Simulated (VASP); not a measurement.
**Run report: AlAs, workfunction calculation (part 1 of 2)**

System: AlAs (slab, 14 atoms in the cell).
Method: Kohn-Sham DFT of a periodic cell, PBEsol, VASP PAW PBE potentials, recommended, no spin polarisation (VASP 6.6.1).

The structure derives from an entry of the Crystallography Open Database.

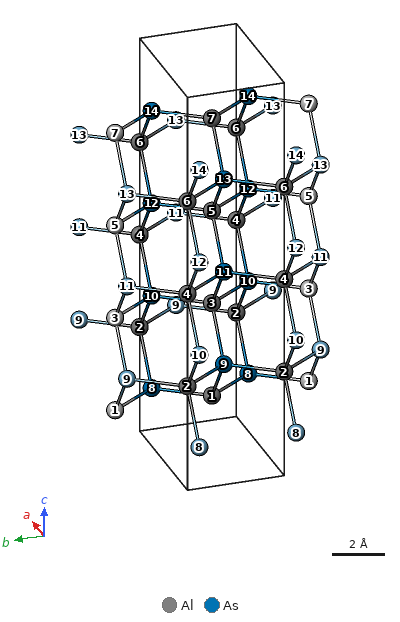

**Figure 1.** The structure (ball-and-stick view of the cell of the calculation, seen at an oblique angle; neighbours outside the cell are drawn fainter; atoms are numbered from 1 in the order of the input). An atom can appear more than once, as a periodic image.

Key numbers:

```tsv
quantity	value
outcome	converged
electrons treated	56
free energy	−66.6189 eV
gap on the k-point mesh	0.33 eV
largest force (length of the vector)	1.770 eV/Å
hardware	8 threads of AMD EPYC (Zen 3), 1656 GiB of memory available, shared host
wall time	62 s (CPU time 8.1 min)
peak memory	0.46 GiB
```

INCAR:
```
SYSTEM = AlAs
ALGO     = Normal         ! electronic algorithm
DIPOL    = 0.5 0.5 0.500
EDIFF    = 1E-6           ! SCF threshold, eV
ENCUT    = 520            ! plane-wave cutoff, eV
GGA      = PS             ! functional
IDIPOL   = 3            
ISIF     = 2              ! what is computed and relaxed
ISMEAR   = 0              ! smearing method
KPAR     = 8            
LASPH    = .True.         ! aspherical terms in the spheres
LCHARG   = .True.         ! write CHGCAR
LDIPOL   = .True.       
LREAL    = .False.        ! projectors in reciprocal space
LVACPOTAV= .True.       
LVHAR    = .True.       
LWAVE    = .False.        ! write WAVECAR
NELM     = 100            ! most SCF steps
PREC     = Accurate       ! precision mode
SIGMA    = 0.05           ! smearing width, eV
```

KPOINTS:
```
k-points
0
Gamma
  4 6 1
  0 0 0
```

POSCAR:
```
AlAs
1.0
    5.6608000000      0.0000000000      0.0000000000
    0.0000000000      4.0027900670      0.0000000000
    0.0000000000      0.0000000000     17.0083702024
Al As
7 7
Direct
    0.5000000000      0.5000000000      0.1469864526
    0.0000000000      0.0000000000      0.2646576350
    0.5000000000      0.5000000000      0.3823288175
    0.0000000000      0.0000000000      0.5000000000
    0.5000000000      0.5000000000      0.6176711825
    0.0000000000      1.0000000000      0.7353423650
    0.5000000000      0.5000000000      0.8530135474
    0.7500000000      0.0000000000      0.1469864526
    0.2500000000      0.5000000000      0.2646576350
    0.7500000000      0.0000000000      0.3823288175
    0.2500000000      0.5000000000      0.5000000000
    0.7500000000      0.0000000000      0.6176711825
    0.2500000000      0.5000000000      0.7353423650
    0.7500000000      0.0000000000      0.8530135474
```

Command:
```bash
cat potpaw_PBE.64/Al/POTCAR potpaw_PBE.64/As/POTCAR > POTCAR
mpirun -np 8 vasp_std > vasp.out
```

OSZICAR:
```
N       E                     dE             d eps       ncg     rms          rms(c)
DAV:   1     0.210562729885E+03    0.21056E+03   -0.20316E+04   864   0.123E+03
DAV:   2    -0.457877159418E+02   -0.25635E+03   -0.24936E+03  1108   0.178E+02
DAV:   3    -0.690869518304E+02   -0.23299E+02   -0.23164E+02  1060   0.554E+01
DAV:   4    -0.697075932006E+02   -0.62064E+00   -0.61944E+00  1112   0.103E+01
DAV:   5    -0.697263843734E+02   -0.18791E-01   -0.18778E-01  1160   0.184E+00    0.898E+00
DAV:   6    -0.671301403905E+02    0.25962E+01   -0.41339E+00   976   0.562E+00    0.492E+00
DAV:   7    -0.666372132682E+02    0.49293E+00   -0.18869E+00  1052   0.381E+00    0.174E+00
DAV:   8    -0.666139868553E+02    0.23226E-01   -0.19225E-01  1044   0.161E+00    0.478E-01
DAV:   9    -0.666139105745E+02    0.76281E-04   -0.34627E-02  1040   0.698E-01    0.223E-01
DAV:  10    -0.666155929288E+02   -0.16824E-02   -0.21095E-03  1012   0.171E-01    0.166E-01
DAV:  11    -0.666183337740E+02   -0.27408E-02   -0.28820E-03   948   0.163E-01    0.418E-02
DAV:  12    -0.666184419381E+02   -0.10816E-03   -0.18900E-04  1084   0.540E-02    0.235E-02
DAV:  13    -0.666188049463E+02   -0.36301E-03   -0.55625E-04   956   0.680E-02    0.138E-02
DAV:  14    -0.666188307493E+02   -0.25803E-04   -0.34846E-05  1040   0.233E-02    0.872E-03
DAV:  15    -0.666188406474E+02   -0.98981E-05   -0.64652E-06   884   0.873E-03    0.497E-03
DAV:  16    -0.666188574354E+02   -0.16788E-04   -0.22694E-05   916   0.123E-02    0.260E-03
DAV:  17    -0.666188600172E+02   -0.25818E-05   -0.44140E-06   832   0.576E-03    0.140E-03
DAV:  18    -0.666188600419E+02   -0.24699E-07   -0.16618E-07   704   0.179E-03
   1 F= -.66618860E+02 E0= -.66618860E+02  d E =-.502661E-07
```

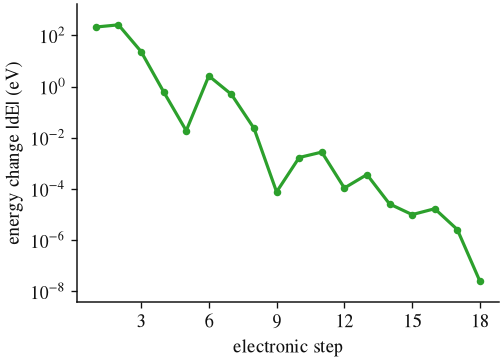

**Figure 2.** Convergence of the self-consistent field: energy change |dE| against the electronic step. It takes 18 electronic steps. The density is held fixed in the first few steps, and dE rises again when its update begins.

Parts of OUTCAR:
```
SYSTEM = AlAs
   EDIFF = 1E-6
   ENCUT = 520
   GGA = PS
   ISIF = 2
   ISMEAR = 0
   LASPH = .True.
   LREAL = .False.
   NELM = 100
   PREC = Accurate

 ion  position               nearest neighbor table
   1  0.500  0.500  0.147-   9 2.45   8 2.45   8 2.45
   2  0.000  0.000  0.265-   8 2.45   9 2.45   9 2.45  10 2.45
   3  0.500  0.500  0.382-  10 2.45  10 2.45  11 2.45   9 2.45
   4  0.000  0.000  0.500-  11 2.45  11 2.45  12 2.45  10 2.45
   5  0.500  0.500  0.618-  12 2.45  12 2.45  11 2.45  13 2.45
   6  0.000  0.000  0.735-  14 2.45  13 2.45  13 2.45  12 2.45
   7  0.500  0.500  0.853-  13 2.45  14 2.45  14 2.45
   8  0.750  0.000  0.147-   2 2.45   1 2.45   1 2.45
   9  0.250  0.500  0.265-   1 2.45   2 2.45   2 2.45   3 2.45
  10  0.750  0.000  0.382-   3 2.45   3 2.45   4 2.45   2 2.45
  11  0.250  0.500  0.500-   4 2.45   4 2.45   5 2.45   3 2.45
  12  0.750  0.000  0.618-   5 2.45   5 2.45   4 2.45   6 2.45
  13  0.250  0.500  0.735-   7 2.45   6 2.45   6 2.45   5 2.45
  14  0.750  0.000  0.853-   6 2.45   7 2.45   7 2.45

  LATTYP: Found a simple orthorhombic cell.
 ALAT       =     4.0027900670
 B/A-ratio  =     1.4142135624
 C/A-ratio  =     4.2491287122

  Lattice vectors:

 A1 = (   0.0000000000,  -4.0027900670,   0.0000000000)
 A2 = (   5.6608000000,   0.0000000000,   0.0000000000)
 A3 = (   0.0000000000,   0.0000000000,  17.0083702024)

Analysis of symmetry for initial positions (statically):
=====================================================================
 Subroutine PRICEL returns:
 Original cell was already a primitive cell.

 Routine SETGRP: Setting up the symmetry group for a
 simple orthorhombic supercell.

 Subroutine GETGRP returns: Found  4 space group operations
 (whereof  4 operations were pure point group operations)
 out of a pool of  8 trial point group operations.

The static configuration has the point symmetry C_2v.

Analysis of symmetry for dynamics (positions and initial velocities):
=====================================================================
 Subroutine PRICEL returns:
 Original cell was already a primitive cell.

 Routine SETGRP: Setting up the symmetry group for a
 simple orthorhombic supercell.

 Subroutine GETGRP returns: Found  4 space group operations
 (whereof  4 operations were pure point group operations)
 out of a pool of  8 trial point group operations.

The dynamic configuration has the point symmetry C_2v.

 Subroutine INISYM returns: Found  4 space group operations
 (whereof  4 operations are pure point group operations),
 and found     1 'primitive' translations

----------------------------------------------------------------------------------------

                                     Primitive cell

  volume of cell :     385.3926

  direct lattice vectors                    reciprocal lattice vectors
     5.660800000  0.000000000  0.000000000     0.176653477  0.000000000  0.000000000
     0.000000000  4.002790067  0.000000000     0.000000000  0.249825742  0.000000000
     0.000000000  0.000000000 17.008370202     0.000000000  0.000000000  0.058794581

  length of vectors
     5.660800000  4.002790067 17.008370202     0.176653477  0.249825742  0.058794581

  position of ions in fractional coordinates (direct lattice)
     0.500000000  0.500000000  0.146986453
     0.000000000  0.000000000  0.264657635
     0.500000000  0.500000000  0.382328818
     0.000000000  0.000000000  0.500000000
     0.500000000  0.500000000  0.617671182
     0.000000000  0.000000000  0.735342365
     0.500000000  0.500000000  0.853013547
     0.750000000  0.000000000  0.146986453
     0.250000000  0.500000000  0.264657635
     0.750000000  0.000000000  0.382328818
     0.250000000  0.500000000  0.500000000
     0.750000000  0.000000000  0.617671182
     0.250000000  0.500000000  0.735342365
     0.750000000  0.000000000  0.853013547

  ion indices of the primitive-cell ions
   primitive index   ion index
                 1           1
                 2           2
                 3           3
                 4           4
                 5           5
                 6           6
                 7           7
                 8           8
                 9           9
                10          10
                11          11
                12          12
                13          13
                14          14

----------------------------------------------------------------------------------------

 KPOINTS: k-points

Automatic generation of k-mesh.
 Grid dimensions read from file:
 generate k-points for:    4    6    1

 Generating k-lattice:

  Cartesian coordinates                     Fractional coordinates (reciprocal lattice)
     0.044163369  0.000000000  0.000000000     0.250000000  0.000000000  0.000000000
     0.000000000  0.041637624  0.000000000     0.000000000  0.166666667  0.000000000
     0.000000000  0.000000000  0.058794581     0.000000000  0.000000000  1.000000000

  Length of vectors
     0.044163369  0.041637624  0.058794581

  Shift w.r.t. Gamma in fractional coordinates (k-lattice)
     0.000000000  0.000000000  0.000000000

 Subroutine IBZKPT returns following result:
 ===========================================

 Found     12 irreducible k-points:

 Following reciprocal coordinates:
            Coordinates               Weight
  0.000000  0.000000  0.000000      1.000000
  0.250000  0.000000  0.000000      2.000000
  0.500000  0.000000  0.000000      1.000000
  0.000000  0.166667  0.000000      2.000000
  0.250000  0.166667  0.000000      4.000000
  0.500000  0.166667  0.000000      2.000000
  0.000000  0.333333  0.000000      2.000000
  0.250000  0.333333  0.000000      4.000000
  0.500000  0.333333  0.000000      2.000000
  0.000000  0.500000  0.000000      1.000000
  0.250000  0.500000  0.000000      2.000000
  0.500000  0.500000  0.000000      1.000000
   k-points           NKPTS =     12   k-points in BZ     NKDIM =     12   number of bands    NBANDS=     36
   number of dos      NEDOS =    301   number of ions     NIONS =     14
   total plane-waves  NPLWV = 158760
   dimension x,y,z NGX =    42 NGY =   30 NGZ =  126
   dimension x,y,z NGXF=    84 NGYF=   60 NGZF=  252
   ions per type =               7   7
   NGX,Y,Z   is equivalent  to a cutoff of  12.33, 12.46, 12.32 a.u.
   NGXF,Y,Z  is equivalent  to a cutoff of  24.67, 24.92, 24.63 a.u.
 SYSTEM =  AlAs
   PREC   = accura    normal or accurate (medium, high low for compatibility)
   ISTART =      0    job   : 0-new  1-cont  2-samecut
   ICHARG =      2    charge: 1-file 2-atom 10-const
   ISPIN  =      1    spin polarized calculation?
   LNONCOLLINEAR =      F non collinear calculations
   LSORBIT =      F    spin-orbit coupling
   LASPH  =      T    aspherical Exc in radial PAW
   ENCUT  =  520.0 eV  38.22 Ry    6.18 a.u.  10.53  7.44 31.62*2*pi/ulx,y,z
   NELM   =    100;   NELMIN=  2; NELMDL= -5     # of ELM steps
   EDIFF  = 0.1E-05   stopping-criterion for ELM
   LREAL  =      F    real-space projection
   EDIFFG = 0.1E-04   stopping-criterion for IOM
   NSW    =      0    number of steps for IOM
   IBRION =     -1    ionic relax: 0-MD 1-quasi-New 2-CG
   NFREE  =      0    steps in history (QN), initial steepest desc. (CG)
   ISIF   =      2    stress and relaxation
   ISYM   =      2    0-nonsym 1-usesym 2-fastsym
   POTIM  = 0.5000    time-step for ionic-motion
   TEBEG  =    0.0;   TEEND  =   0.0 temperature during run
   PSTRESS=    0.0 pullay stress
   NELECT =      56.0000    total number of electrons
   NUPDOWN=      -1.0000    fix difference up-down
   EMIN   =  10.00;   EMAX   =-10.00  energy-range for DOS
   EFERMI =   0.00;   METHOD = LEGACY
   ISMEAR =     0;   SIGMA  =   0.05  broadening in eV -4-tet -1-fermi 0-gaus
   EFERMI_NEDOS =   21; number of points for ismear=-14 and -15
   IALGO  =     38    algorithm
   IMIX   =      4    mixing-type and parameters
     AMIX     =   0.40;   BMIX     =  1.00
     AMIX_MAG =   1.60;   BMIX_MAG =  1.00
  volume/ion in A,a.u.               =      27.53       185.77
  Fermi-wavevector in a.u.,A,eV,Ry     =   0.860669  1.626429 10.078542  0.740752
  Thomas-Fermi vector in A             =   1.978209
   LORBIT       =      0    0 simple, 1 ext, 2 COOP (PROOUT), +10 PAW based schemes
   GGA     = PS    functional components
   LHFCALC =     F    Hartree Fock is set to
   AEXX    =    0.0000 exact exchange contribution
   IVDW    =     0    specifies the selected vdW correction
   LEPSILON=     F    determine dielectric tensor
   LRPA    =     F    only Hartree local field effects (RPA)
 non-spin polarized calculation
 Gauss-broadening in eV      SIGMA  =   0.05
  energy-cutoff  :      520.00
  volume of cell :      385.39
 maximum number of plane-waves:     10410
   NGX = 21   NGY = 15   NGZ = 63

 number of electron      56.0000006 magnetization

 dipolmoment           0.000000      0.000000      0.000000 electrons x Angstroem

 Free energy of the ion-electron system (eV)
  ---------------------------------------------------
  ext. energy  EPLUGINS =         0.00000000
  ---------------------------------------------------
  free energy    TOTEN  =       -66.61886004 eV

  energy without entropy =      -66.61885999  energy(sigma->0) =      -66.61886002

 E-fermi :   2.6795     XC(G=0):  -8.1677

 val. band max:        2.5111885078   @ k =   0.5000   0.5000   0.0000
 cond. band min:       2.8436780465   @ k =   0.5000   0.5000   0.0000
 fundamental gap:      0.3324895387
 Fermi energy:         2.6794889374
```

(Continued in part 2 of 2.)

A closer look at the VASP input:

The output of the VASP run above holds a warning:

```
The minimum charge density times volume of the cell along the axis
of the dipole correction is larger 1E-1, which could mean that your
workfunction is not accurate as there is no field free region in
your cell. Please consider either increasing the size of your cell
along the dipole correction (vacuum dimension) or perhaps
increasing the precision of your calculation.
```

The vacuum is too thin. The density hasn't died away where the dipole correction puts its step in the potential, so the correction isn't reliable.

The run was repeated with 8 Å more vacuum around the slab, and nothing else changed.

The warning no longer appears.

|  | first run | second run |
| --- | --- | --- |
| gap on the k mesh (eV) | 0.33 | 0.62 |
| energy per atom, σ → 0 (eV) | -4.7585 | -4.7628 |
| largest force on an atom (eV/Å) | 1.770 | 1.749 |

With the change the gap rises by 0.29 eV and the energy per atom falls by 0.0043 eV. As far as this setting goes, the second run's values are the better ones. The other settings are as before, and weren't tested. A separate warning, that VASP found no points to average the vacuum level over, does appear in the second run's output, so the level should be checked against the potential.

Both runs used VASP 6.6.1, the later one in a build with local bug fixes that don't change this comparison. The second took 7.3 min on one core of an Intel Xeon Platinum 8375C, on a shared host.
